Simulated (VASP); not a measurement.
# Gap of ZrSe2, level by level, part 4 of 6

Which functional reproduces the measured band gap of ZrSe2, and what does it cost? LASPH is on for some levels and off for others; the table marks which. The start is a computed cell from the Materials Project.

VASP 6.6.1, plane waves and PAW; the level of theory is named at each step.

So far, least gap on mesh and path (eV): step 2 (bands, level LDA, k 4×4×2) 0.289; step 3 (bands, level PBEsol, k 4×4×2) 0.330; step 4 (bands, level PBE, k 4×4×2) 0.391; step 5 (bands, level TB-mBJ, k 4×4×2) 0.906; step 7 (bands, level HSE06, k 4×4×2) 1.14.

## 8. Dielectric constant for the exchange share

This step: PBE; plane waves and PAW (Zr_sv, Se) (VASP 6.6.1).

The share of exact exchange of the next level is the inverse of the dielectric constant, which this PBE response run supplies.

Input file INCAR:

```
SYSTEM = ZrSe2
PREC = Accurate
ENCUT = 400
EDIFF = 1E-08
NELM = 100
ISMEAR = 0
SIGMA = 0.01
LREAL = .FALSE.
ALGO = Normal
GGA = PE
NBANDS = 18
LORBIT = 11
LWAVE = .FALSE.
LCHARG = .FALSE.
KPAR = 4
LEPSILON = .TRUE.
```

Input file POSCAR:

```
ZrSe2
1.0
    3.8111525102      0.0000000000      0.0000000000
   -1.9055762551      3.3005548915      0.0000000000
    0.0000000000      0.0000000000      6.3999068900
Zr Se
1 2
Direct
    0.0000000000      0.0000000000      0.0000000000
    0.6666666700      0.3333333300      0.7558824100
    0.3333333300      0.6666666700      0.2441175900
```

Input file KPOINTS:

```
Automatic mesh
0
Gamma
7 7 4
0 0 0
```

Potentials, in the order of the species: Zr_sv and Se (PBE family, release 64).

Run with:

```console
$ mpirun -np 4 vasp_std
```

Numbers of over 12 decimals in the logs are rounded to 6 here.

The program printed:

```text
[... set-up lines as in an earlier step ...]
 entering main loop
       N       E                     dE             d eps       ncg     rms          rms(c)
DAV:   1     0.151972546007E+03    0.15197E+03   -0.10104E+04  1008   0.990E+02
DAV:   2    -0.123483230492E+02   -0.16432E+03   -0.16140E+03  1296   0.254E+02
DAV:   3    -0.210914307897E+02   -0.87431E+01   -0.87082E+01  1662   0.549E+01
DAV:   4    -0.212587524562E+02   -0.16732E+00   -0.16717E+00  1430   0.651E+00
DAV:   5    -0.212626773686E+02   -0.39249E-02   -0.39241E-02  1504   0.758E-01    0.128E+01
DAV:   6    -0.196320900362E+02    0.16306E+01   -0.56247E+00  1140   0.129E+01    0.510E+00
DAV:   7    -0.195806266590E+02    0.51463E-01   -0.44132E-01  1278   0.364E+00    0.254E+00
DAV:   8    -0.195788212008E+02    0.18055E-02   -0.89385E-02  1312   0.175E+00    0.461E-01
DAV:   9    -0.195799707323E+02   -0.11495E-02   -0.91880E-03  1200   0.657E-01    0.236E-01
DAV:  10    -0.195802813319E+02   -0.31060E-03   -0.95695E-04  1372   0.233E-01    0.807E-02
DAV:  11    -0.195802829525E+02   -0.16206E-05   -0.42163E-05  1322   0.378E-02    0.262E-02
DAV:  12    -0.195802988999E+02   -0.15947E-04   -0.34464E-05  1106   0.339E-02    0.996E-03
DAV:  13    -0.195803006182E+02   -0.17183E-05   -0.16133E-06  1350   0.681E-03    0.329E-03
DAV:  14    -0.195803010089E+02   -0.39067E-06   -0.97733E-07  1114   0.534E-03    0.703E-04
DAV:  15    -0.195803009830E+02    0.25851E-07   -0.39193E-08  1408   0.112E-03    0.495E-04
DAV:  16    -0.195803010222E+02   -0.39135E-07   -0.20170E-09   696   0.304E-04    0.204E-04
DAV:  17    -0.195803010385E+02   -0.16363E-07   -0.10927E-09   648   0.200E-04    0.535E-05
DAV:  18    -0.195803010371E+02    0.14743E-08   -0.15920E-10   624   0.841E-05
   1 F= -.19580301E+02 E0= -.19580301E+02  d E =-.552816-118
 Linear response reoptimize wavefunctions to high precision
DAV:   1    -0.195803010378E+02   -0.70804E-09   -0.23535E-11   652   0.301E-05
DAV:   2    -0.195803010378E+02    0.10459E-10   -0.61457E-12   618   0.148E-05
 Linear response G [H, r] |phi>, progress :
  Direction:   1
       N       E                     dE             d eps       ncg     rms
RMM:   1    -0.104109818068E+03   -0.10411E+03    0.69485E+02  2122   0.164E+02
RMM:   2    -0.979325774396E+02    0.61772E+01   -0.34390E+01  1913   0.300E+01
RMM:   3    -0.995359554776E+02   -0.16034E+01   -0.11308E+01  2462   0.105E+01
RMM:   4    -0.998942052670E+02   -0.35825E+00   -0.28485E+00  2510   0.509E+00
RMM:   5    -0.999786211595E+02   -0.84416E-01   -0.62362E-01  2530   0.221E+00
RMM:   6    -0.999923145484E+02   -0.13693E-01   -0.11971E-01  2549   0.994E-01
RMM:   7    -0.999955968165E+02   -0.32823E-02   -0.21589E-02  2595   0.414E-01
RMM:   8    -0.999961756846E+02   -0.57887E-03    0.23378E-03  2606   0.190E-01
RMM:   9    -0.999962852580E+02   -0.10957E-03    0.68684E-03  2616   0.900E-02
RMM:  10    -0.999963220117E+02   -0.36754E-04    0.28184E-03  2624   0.469E-02
RMM:  11    -0.999963202560E+02    0.17557E-05    0.28312E-03  2617   0.250E-02
RMM:  12    -0.999963261097E+02   -0.58537E-05    0.28004E-03  2592   0.141E-02
RMM:  13    -0.999963238263E+02    0.22834E-05    0.63848E-05  2555   0.871E-03
RMM:  14    -0.999963244280E+02   -0.60164E-06    0.10264E-03  2504   0.593E-03
RMM:  15    -0.999963238720E+02    0.55592E-06    0.25563E-04  2454   0.445E-03
RMM:  16    -0.999963241340E+02   -0.26200E-06    0.15954E-04  2371   0.366E-03
RMM:  17    -0.999963240370E+02    0.97017E-07    0.20597E-04  2313   0.326E-03
RMM:  18    -0.999963240654E+02   -0.28355E-07   -0.14792E-05  2229   0.303E-03
RMM:  19    -0.999963241112E+02   -0.45790E-07    0.19983E-05  2146   0.291E-03
RMM:  20    -0.999963241387E+02   -0.27572E-07    0.78551E-05  2057   0.285E-03
RMM:  21    -0.999963240571E+02    0.81677E-07    0.60972E-05  2022   0.282E-03
 Linear response G [H, r] |phi>, progress :
  Direction:   2
       N       E                     dE             d eps       ncg     rms
RMM:   1    -0.100879887601E+03   -0.10088E+03    0.73454E+02  2143   0.165E+02
RMM:   2    -0.100905667404E+03   -0.25780E-01   -0.34587E+01  1927   0.302E+01
RMM:   3    -0.102639106501E+03   -0.17334E+01   -0.12477E+01  2463   0.108E+01
RMM:   4    -0.103025466372E+03   -0.38636E+00   -0.28353E+00  2559   0.508E+00
RMM:   5    -0.103103591153E+03   -0.78125E-01   -0.62312E-01  2548   0.221E+00
RMM:   6    -0.103116444649E+03   -0.12853E-01   -0.14011E-01  2604   0.103E+00
RMM:   7    -0.103119528122E+03   -0.30835E-02   -0.31715E-02  2613   0.433E-01
RMM:   8    -0.103120139794E+03   -0.61167E-03    0.13624E-02  2661   0.203E-01
RMM:   9    -0.103120259183E+03   -0.11939E-03    0.82019E-03  2655   0.946E-02
RMM:  10    -0.103120298693E+03   -0.39510E-04    0.79354E-03  2684   0.479E-02
RMM:  11    -0.103120297229E+03    0.14638E-05    0.56352E-03  2683   0.247E-02
RMM:  12    -0.103120303429E+03   -0.61998E-05    0.15633E-03  2648   0.138E-02
RMM:  13    -0.103120300407E+03    0.30218E-05    0.10856E-03  2615   0.825E-03
RMM:  14    -0.103120302982E+03   -0.25742E-05    0.68144E-04  2577   0.546E-03
RMM:  15    -0.103120301703E+03    0.12783E-05    0.22496E-04  2551   0.401E-03
RMM:  16    -0.103120302364E+03   -0.66118E-06    0.20210E-04  2471   0.326E-03
RMM:  17    -0.103120302069E+03    0.29545E-06    0.10754E-05  2410   0.288E-03
RMM:  18    -0.103120302302E+03   -0.23322E-06    0.20302E-04  2311   0.268E-03
RMM:  19    -0.103120302265E+03    0.37596E-07    0.91060E-05  2220   0.258E-03
RMM:  20    -0.103120302418E+03   -0.15337E-06    0.10640E-04  2125   0.252E-03
RMM:  21    -0.103120302383E+03    0.34975E-07    0.85213E-05  2047   0.250E-03
 Linear response G [H, r] |phi>, progress :
  Direction:   3
       N       E                     dE             d eps       ncg     rms
RMM:   1    -0.103275959365E+03   -0.10328E+03    0.74164E+02  2021   0.163E+02
RMM:   2    -0.976320762367E+02    0.56439E+01   -0.40924E+01  1794   0.304E+01
RMM:   3    -0.997462496168E+02   -0.21142E+01   -0.14701E+01  2305   0.104E+01
RMM:   4    -0.100102513838E+03   -0.35626E+00   -0.31505E+00  2366   0.486E+00
RMM:   5    -0.100181347857E+03   -0.78834E-01   -0.62339E-01  2375   0.207E+00
RMM:   6    -0.100195577694E+03   -0.14230E-01   -0.12152E-01  2437   0.908E-01
RMM:   7    -0.100198570255E+03   -0.29926E-02   -0.22168E-02  2490   0.376E-01
RMM:   8    -0.100199030435E+03   -0.46018E-03    0.36195E-03  2484   0.172E-01
RMM:   9    -0.100199127759E+03   -0.97324E-04   -0.82054E-04  2467   0.842E-02
RMM:  10    -0.100199150729E+03   -0.22969E-04    0.88916E-05  2484   0.438E-02
RMM:  11    -0.100199156069E+03   -0.53399E-05   -0.11013E-04  2428   0.237E-02
[...]
RMM:   5    -0.190609033427E+01   -0.11630E-03   -0.97922E-04  2330   0.630E-02
RMM:   6    -0.190611037819E+01   -0.20044E-04   -0.20079E-04  2270   0.282E-02
RMM:   7    -0.190611543392E+01   -0.50557E-05   -0.45413E-05  2240   0.133E-02
RMM:   8    -0.190611639311E+01   -0.95919E-06   -0.22941E-05  2200   0.651E-03
RMM:   9    -0.190611667213E+01   -0.27902E-06   -0.36241E-05  2186   0.336E-03
RMM:  10    -0.190611677921E+01   -0.10708E-06   -0.41790E-07  2126   0.179E-03
RMM:  11    -0.190611679040E+01   -0.11191E-07   -0.13213E-05  2069   0.104E-03
RMM:  12    -0.190611681103E+01   -0.20634E-07   -0.17214E-08  1934   0.629E-04
RMM:  13    -0.190611680918E+01    0.18543E-08   -0.42716E-06  1796   0.436E-04
RMM:  14    -0.190611681480E+01   -0.56264E-08    0.13659E-07  1718   0.335E-04
RMM:  15    -0.190611681382E+01    0.98081E-09   -0.23483E-06  1655   0.285E-04
RMM:  16    -0.190611681528E+01   -0.14637E-08    0.12927E-07  1518   0.260E-04
RMM:  17    -0.190611681523E+01    0.55799E-10   -0.22398E-07  1458   0.249E-04
RMM:  18    -0.190611681526E+01   -0.31356E-10    0.29849E-08  1408   0.243E-04
 change of polarisation eV/A/(eV/A) component  3 :     0.291    -0.374     3.812
 dielectric tensor                  component  3 :     0.654    -0.840     9.569
 Linear response to external field, progress :
  Direction:   1
       N       E                     dE             d eps       ncg     rms          rms(c)
RMM:   1    -0.361510890921E+01   -0.36151E+01   -0.24821E+01  4971   0.630E+00
RMM:   2    -0.411177458378E+01   -0.49667E+00   -0.25919E-01  4247   0.163E+00    0.237E+00
RMM:   3    -0.401956025282E+01    0.92214E-01   -0.35159E-01  4382   0.213E+00    0.128E+00
RMM:   4    -0.412108003904E+01   -0.10152E+00   -0.21349E-01  4365   0.195E+00    0.336E-01
RMM:   5    -0.418316762917E+01   -0.62088E-01   -0.27177E-02  4630   0.651E-01    0.721E-02
RMM:   6    -0.418713075130E+01   -0.39631E-02   -0.81307E-03  4902   0.266E-01    0.368E-02
RMM:   7    -0.419090025313E+01   -0.37695E-02   -0.32468E-03  5041   0.129E-01    0.167E-02
RMM:   8    -0.419106992081E+01   -0.16967E-03   -0.19545E-03  5146   0.671E-02    0.772E-03
RMM:   9    -0.419131630793E+01   -0.24639E-03   -0.11596E-03  5265   0.345E-02    0.199E-03
RMM:  10    -0.419134344931E+01   -0.27141E-04   -0.61969E-04  5429   0.169E-02    0.240E-03
RMM:  11    -0.419137259907E+01   -0.29150E-04   -0.37276E-04  5202   0.949E-03    0.675E-04
RMM:  12    -0.419137100902E+01    0.15901E-05   -0.21839E-04  5487   0.512E-03    0.472E-04
RMM:  13    -0.419137419001E+01   -0.31810E-05   -0.13108E-04  5324   0.277E-03    0.713E-05
RMM:  14    -0.419137566509E+01   -0.14751E-05   -0.81004E-05  5447   0.157E-03    0.293E-05
RMM:  15    -0.419137777232E+01   -0.21072E-05   -0.49010E-05  5233   0.915E-04    0.345E-05
RMM:  16    -0.419138147280E+01   -0.37005E-05   -0.30204E-05  5025   0.602E-04    0.367E-05
RMM:  17    -0.419138002599E+01    0.14468E-05   -0.19125E-05  4616   0.429E-04    0.293E-05
RMM:  18    -0.419138200690E+01   -0.19809E-05   -0.11271E-05  4159   0.334E-04    0.500E-06
 change of polarisation eV/A/(eV/A) component  1 :     7.936    -1.982     0.363
 dielectric tensor                  component  1 :    18.838    -4.455     0.816
 Linear response to external field, progress :
  Direction:   2
       N       E                     dE             d eps       ncg     rms          rms(c)
RMM:   1    -0.362226581206E+01   -0.36223E+01   -0.24893E+01  5037   0.626E+00
RMM:   2    -0.411091230588E+01   -0.48865E+00   -0.25325E-01  4315   0.161E+00    0.237E+00
RMM:   3    -0.402020064504E+01    0.90712E-01   -0.36116E-01  4439   0.212E+00    0.128E+00
RMM:   4    -0.412174632598E+01   -0.10155E+00   -0.21830E-01  4410   0.196E+00    0.336E-01
RMM:   5    -0.418335885717E+01   -0.61613E-01   -0.24116E-02  4701   0.643E-01    0.706E-02
RMM:   6    -0.418714834809E+01   -0.37895E-02   -0.80412E-03  4996   0.268E-01    0.380E-02
RMM:   7    -0.419085902476E+01   -0.37107E-02   -0.61882E-03  5135   0.133E-01    0.172E-02
RMM:   8    -0.419107189979E+01   -0.21288E-03   -0.29505E-03  5315   0.689E-02    0.810E-03
RMM:   9    -0.419133751629E+01   -0.26562E-03   -0.18958E-03  5406   0.359E-02    0.187E-03
RMM:  10    -0.419132014929E+01    0.17367E-04   -0.92842E-04  5568   0.175E-02    0.267E-03
RMM:  11    -0.419137417090E+01   -0.54022E-04   -0.63042E-04  5378   0.981E-03    0.787E-04
RMM:  12    -0.419136554024E+01    0.86307E-05   -0.34178E-04  5674   0.530E-03    0.562E-04
RMM:  13    -0.419137132859E+01   -0.57884E-05   -0.22360E-04  5535   0.278E-03    0.229E-04
RMM:  14    -0.419137772274E+01   -0.63942E-05   -0.12784E-04  5590   0.161E-03    0.626E-05
RMM:  15    -0.419137372388E+01    0.39989E-05   -0.84852E-05  5573   0.937E-04    0.114E-04
RMM:  16    -0.419138159966E+01   -0.78758E-05   -0.47661E-05  5058   0.647E-04    0.563E-05
RMM:  17    -0.419137900863E+01    0.25910E-05   -0.33041E-05  5183   0.439E-04    0.328E-05
RMM:  18    -0.419138009239E+01   -0.10838E-05   -0.17483E-05  4532   0.325E-04    0.167E-05
RMM:  19    -0.419138081700E+01   -0.72461E-06   -0.13097E-05  4038   0.273E-04    0.134E-05
RMM:  20    -0.419138072942E+01    0.87583E-07   -0.66252E-06  3638   0.245E-04    0.163E-05
RMM:  21    -0.419138172427E+01   -0.99485E-06   -0.50082E-06  3709   0.236E-04    0.311E-06
 change of polarisation eV/A/(eV/A) component  2 :    -1.983     7.936     0.000
 dielectric tensor                  component  2 :    -4.457    18.838     0.000
 Linear response to external field, progress :
  Direction:   3
       N       E                     dE             d eps       ncg     rms          rms(c)
RMM:   1    -0.167248437699E+01   -0.16725E+01   -0.86058E+00  2315   0.571E+00
RMM:   2    -0.189989382366E+01   -0.22741E+00   -0.89801E-02  1913   0.119E+00    0.281E+00
RMM:   3    -0.124038241407E+01    0.65951E+00   -0.94748E-01  1770   0.305E+00    0.836E-01
RMM:   4    -0.123310980606E+01    0.72726E-02   -0.11866E-01  1863   0.111E+00    0.520E-01
RMM:   5    -0.127015969345E+01   -0.37050E-01   -0.27974E-02  1802   0.790E-01    0.151E-01
RMM:   6    -0.127511739307E+01   -0.49577E-02   -0.62549E-03  2109   0.232E-01    0.950E-02
RMM:   7    -0.128159651768E+01   -0.64791E-02   -0.18860E-03  1924   0.164E-01    0.368E-02
RMM:   8    -0.128234456168E+01   -0.74804E-03   -0.79746E-04  2179   0.674E-02    0.137E-02
RMM:   9    -0.128257693010E+01   -0.23237E-03   -0.25714E-04  2134   0.423E-02    0.506E-03
RMM:  10    -0.128253966345E+01    0.37267E-04   -0.10642E-03  2304   0.198E-02    0.288E-03
RMM:  11    -0.128254269411E+01   -0.30307E-05   -0.44147E-04  2237   0.120E-02    0.128E-03
RMM:  12    -0.128251726086E+01    0.25433E-04   -0.35623E-04  2362   0.698E-03    0.962E-04
RMM:  13    -0.128253655946E+01   -0.19299E-04   -0.32268E-04  2295   0.404E-03    0.415E-04
RMM:  14    -0.128250915165E+01    0.27408E-04    0.84766E-05  2370   0.239E-03    0.207E-04
RMM:  15    -0.128252130722E+01   -0.12156E-04   -0.14610E-04  2372   0.141E-03    0.168E-04
RMM:  16    -0.128251683602E+01    0.44712E-05    0.21341E-06  2247   0.972E-04    0.701E-05
RMM:  17    -0.128251570145E+01    0.11346E-05    0.38379E-05  2167   0.629E-04    0.756E-05
RMM:  18    -0.128251362576E+01    0.20757E-05    0.77965E-06  2032   0.475E-04    0.327E-05
RMM:  19    -0.128251450851E+01   -0.88275E-06   -0.22579E-05  1712   0.356E-04    0.480E-05
RMM:  20    -0.128251391403E+01    0.59448E-06   -0.39505E-06  1606   0.304E-04    0.305E-05
RMM:  21    -0.128251317124E+01    0.74279E-06    0.43413E-06  1829   0.281E-04    0.138E-05
RMM:  22    -0.128251344621E+01   -0.27497E-06    0.59870E-06  1354   0.242E-04    0.197E-05
RMM:  23    -0.128251343285E+01    0.13358E-07    0.44959E-06  1221   0.228E-04    0.189E-05
RMM:  24    -0.128251310053E+01    0.33232E-06    0.42327E-06  1190   0.218E-04    0.182E-05
RMM:  25    -0.128251296949E+01    0.13105E-06    0.14332E-05  1143   0.213E-04    0.186E-05
 change of polarisation eV/A/(eV/A) component  3 :     0.100    -0.307     2.354
 dielectric tensor                  component  3 :     0.224    -0.690     6.291
 Born effective charges drift removed
```

It took 1.7 min on 4 MPI ranks of Intel Xeon 6975P-C (Granite Rapids), shared host; peak memory 1.2 GiB.

OUTCAR, selected parts (step 8):

```text
   k-points           NKPTS =     28   k-points in BZ     NKDIM =     28   number of bands    NBANDS=     18

   NELECT =      24.0000    total number of electrons

  Total        0.1307775      0.1307775      0.6600528     -0.0000000      0.0000000      0.0000000
  in kB        2.6027147      2.6027147     13.1362771     -0.0000000      0.0000000      0.0000000
  external PRESSURE =       6.1139022 kB  Pullay stress =       0.0000000 kB

 POSITION                                       TOTAL-FORCE (eV/Angst)
 -----------------------------------------------------------------------------------
      0.00000      0.00000      0.00000         0.000000      0.000000      0.000000
      1.90558      1.10018      4.83758        -0.000000     -0.000000     -0.129926
     -0.00000      2.20037      1.56233         0.000000      0.000000      0.129926
 -----------------------------------------------------------------------------------
    total drift:                                0.000000      0.000000      0.000000

 MACROSCOPIC STATIC DIELECTRIC TENSOR (including local field effects in DFT)
 ------------------------------------------------------
          18.838288     0.000000     0.000000
           0.000000    18.838288     0.000000
          -0.000000     0.000000     6.291156
 ------------------------------------------------------

 PIEZOELECTRIC TENSOR (including local field effects)  for field in x, y, z        (C/m^2)
          XX          YY          ZZ          XY          YZ          ZX
  --------------------------------------------------------------------------------
  x     0.00000     0.00000     0.00000     0.00000     0.00000     0.00000
  y     0.00000     0.00000     0.00000     0.00000     0.00000     0.00000
  z     0.00000     0.00000     0.00000     0.00000     0.00000     0.00000

 BORN EFFECTIVE CHARGES (including local field effects) (in |e|, cummulative output)
 ---------------------------------------------------------------------------------
 ion    1
    1     8.70762     0.00000     0.00000
    2     0.00000     8.70762    -0.00000
    3     0.00000    -0.00000     1.78675
 ion    2
    1    -4.35381     0.00000     0.00000
    2     0.00000    -4.35381     0.00000
    3    -0.00000    -0.00000    -0.89338
 ion    3
    1    -4.35381     0.00000     0.00000
    2     0.00000    -4.35381     0.00000
    3    -0.00000    -0.00000    -0.89338

[... 6 parts as in an earlier step ...]

[... 4 further parts left out ...]
```

Energies printed during the response cycles are not total energies of the cell. The dielectric response converges more slowly with the mesh than energies do, so tensor and charges may still move on a finer one.

Numbers from this step:

| Quantity | Value |
| --- | --- |
| irreducible k-points | 28 |
| Fermi energy | 3.959 eV |
| pressure | 0.6114 GPa |
| conduction bottom at k | 0.4286, 0, 0.5 |
| gap on the k-mesh | 0.4862 eV |
| least direct gap on the k-mesh | 1.107 eV |

Electronic dielectric tensor with local fields:

```
18.84  0.00  0.00
 0.00 18.84  0.00
 0.00  0.00  6.29
```

Born effective charge (e), principal values of the symmetric part by kind of site:

| atom | atoms with these values | low | middle | high | mean |
| --- | --- | --- | --- | --- | --- |
| Zr1 | 1 | 1.79 | 8.71 | 8.71 | 6.40 |
| Se2 | 2 | -4.35 | -4.35 | -0.89 | -3.20 |

In full for Zr1:

```
8.71 0.00 0.00
0.00 8.71 0.00
0.00 0.00 1.79
```

Force by atom:

| atom | x (eV/Å) | y (eV/Å) | z (eV/Å) | size |
| --- | --- | --- | --- | --- |
| Zr1 | 0.000 | 0.000 | 0.000 | 0.000 |
| Se2 | 0.000 | 0.000 | -0.130 | 0.130 |
| Se3 | 0.000 | 0.000 | 0.130 | 0.130 |

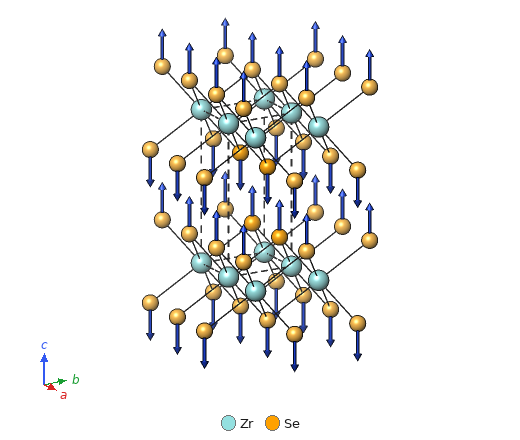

Force as arrows, the longest 0.130 eV/Å. 2×1×1 cells are drawn. Some periodic images of atoms are drawn too.

The Born charges sum to zero; the printed set may have that rule imposed, so this is no test.

## Going back: LASPH was left off and too coarse a k mesh for the dielectric tensor

The input of the dielectric run in step 8 doesn't set LASPH, which is off by default. Inside the PAW spheres, exchange and correlation then miss part of what the density's non-spherical shape contributes. That usually matters most for d and f shells, such as those of Zr, and VASP doesn't warn of it.

The dielectric tensor of the same run comes from a 7×7×4 mesh. It converges far more slowly with the k mesh than the energy does, because the transitions with the least energy weigh most and often lie in a small part of the zone. VASP doesn't warn of that, so only denser meshes can show it.

The rerun turns LASPH on and has a denser mesh. Changes to INCAR:

```diff
-KPAR = 4
+KPAR = 1
+LASPH = .TRUE.
```

KPOINTS:

```
Automatic mesh
0
Gamma
28 28 16
0 0 0
```

VASP rounds the bands to 24 for these ranks. The runs of the test:

| run | LASPH | k mesh | ε∞ xx | Born charge xx of the first Zr (e) | Born charge zz of the first Zr (e) | Born charge xx of the first Se (e) | wall time |
| --- | --- | --- | --- | --- | --- | --- | --- |
| first run | off | 7×7×4 | 18.838 | 8.708 | 1.787 | -4.354 | 1.7 min |
| the same again | off | 7×7×4 | 18.838 | 8.708 | 1.787 | -4.354 | 2.8 min |
| test | on | 11×11×6 | 15.631 | 7.697 | 1.736 | -3.849 | 7.7 min |
| test | on | 14×14×8 | 15.088 | 7.572 | 1.731 | -3.786 | 8.6 min |
| test | on | 21×21×12 | 14.874 | 7.534 | 1.730 | -3.767 | 26 min |
| rerun | on | 28×28×16 | 14.863 | 7.533 | 1.730 | -3.766 | 57 min |

The last two rows agree within 0.012 in ε∞ and 0.002 e, so these results are converged in these settings to about that. The first run was on 4 MPI ranks of Intel Xeon 6975P-C (Granite Rapids), shared host. The new runs used another build of VASP 6.6.1, on 8 MPI ranks of AMD EPYC (Zen 3) in a virtual machine, shared host.

ε∞ xx goes from 18.838 to 14.863 (-21.1 %), the Born charge xx of the first Zr goes from 8.708 to 7.533 e (-13.5 %) and the Born charge zz of the first Zr goes from 1.787 to 1.730 e (-3.2 %). These values supersede the first ones. Other numbers and conclusions above still rest on the first settings, and may be off too.

[end of part 4 of 6]

[Lines on the potential files, build, host, timing and source positions are cut from VASP's logs without a mark.]

[Logs are printed without paths, hosts, clocks, repeated set-up lines and the standing remarks that a program may print on its own settings, such as how far it seeks lower states.]

[Hosts, paths, dates, database ids (printed as entryN), source tags and the programs' standing remarks are cut or masked in the printed files.]

[In band tables of VASP the shares of atoms and orbitals are scaled to a sum of 1 inside the atoms' spheres.]
